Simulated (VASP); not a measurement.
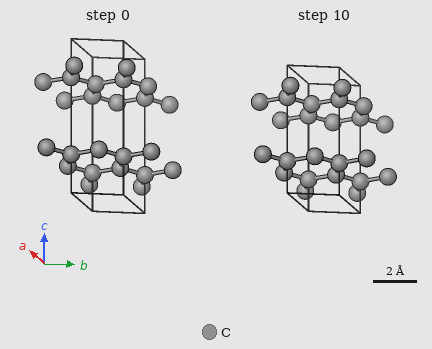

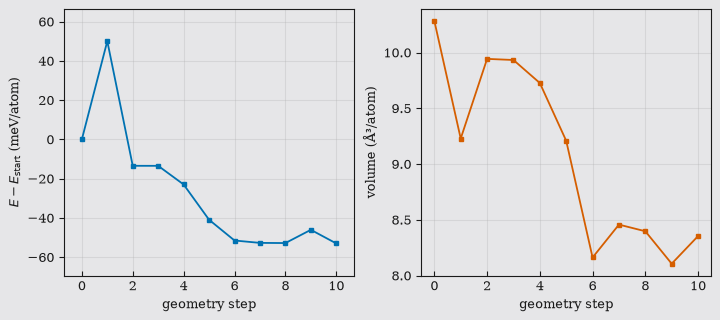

First and last geometry of a relaxation of solid C (set up in P6_3/mmc), with the history of the run. Style: ball-and-stick. Shown: the cell of the calculation, from a free direction.

The run lets cell and atoms move.

Theory: VASP 6.6.1, Kohn-Sham DFT of a periodic cell, LDA, VASP PAW LDA potentials, recommended.

Input file:
```
PREC = Accurate
ENCUT = 350
EDIFF = 1E-7
ISMEAR = 0
SIGMA = 0.02
LREAL = F
LASPH = T
NELM = 60
ALGO = Fast
ISIF = 3
LWAVE = F
LCHARG = F
IBRION = 2
NSW = 80
EDIFFG = -0.002
```

Command:
```bash
cat potpaw_LDA.64/C/POTCAR > POTCAR
mpirun -np 1 vasp_std > vasp.out
```

### Did the run converge, and what did it change?

It converged. The energy falls by 53.0 meV per atom in 10 geometry steps. All forces vanish by symmetry, so only the cell relaxes. Pressure: −11.43 GPa at the start and −0.03 GPa at the end. No atom moves by more than 0.005 Å relative to the cell. Cell: a = b 2.467 → 2.442 Å (−1.0 %), c 7.803 → 6.469 Å (−17.1 %). Volume −18.8 %. Near-neighbour distances that change, for instance: C–C 1.424 → 1.410 Å. The space group stays P6_3/mmc (No. 194). At step 1 the optimiser overshot: the energy rose above the start, and later steps came back. The volume changes by over a tenth within one run on a fixed set of plane waves, so the end point should be relaxed again from the new cell.

Limits of the set-up: layers or molecules are held without a dispersion correction, so any spacing between them is unreliable.

The LDA cell relaxation behind this (4 atoms in its input) took 37 s of wall time on one MPI rank of Intel Xeon Platinum 8259CL (Skylake/Cascade Lake). The host was shared, so the time is rough.

A second look at the settings:

A setting needs another look in the VASP run above. ENCUT = 350 eV lies below the default cutoff (ENMAX) of the C potential. An incomplete basis shows most in the stress, where it acts as a false pressure (Pulay stress), and so also in a relaxed cell. The usual choice for stresses is about 1.3 times the largest ENMAX.

So the calculation was run again with this line in the INCAR, all else as before:

```
ENCUT = 520
```

|  | first run | second run |
| --- | --- | --- |
| relaxed volume per atom (Å³) | 8.35 | 8.51 |
| relaxed length of the first cell vector (Å) | 2.442 | 2.447 |
| relaxed length of the third cell vector (Å) | 6.469 | 6.567 |

With the change the relaxed volume per atom grows by 0.16 Å³ (1.9 %). As far as this setting goes, the second run's values are the better ones. But the second run ends far from its input cell, whose plane waves it kept, so it should be relaxed again from there. The other settings and the input cell are as before, and weren't tested.

Both runs used VASP 6.6.1, the later one in a build with local bug fixes that don't change this comparison. The second took 46 s on one core of an Intel Xeon 6975P-C, on a shared host.
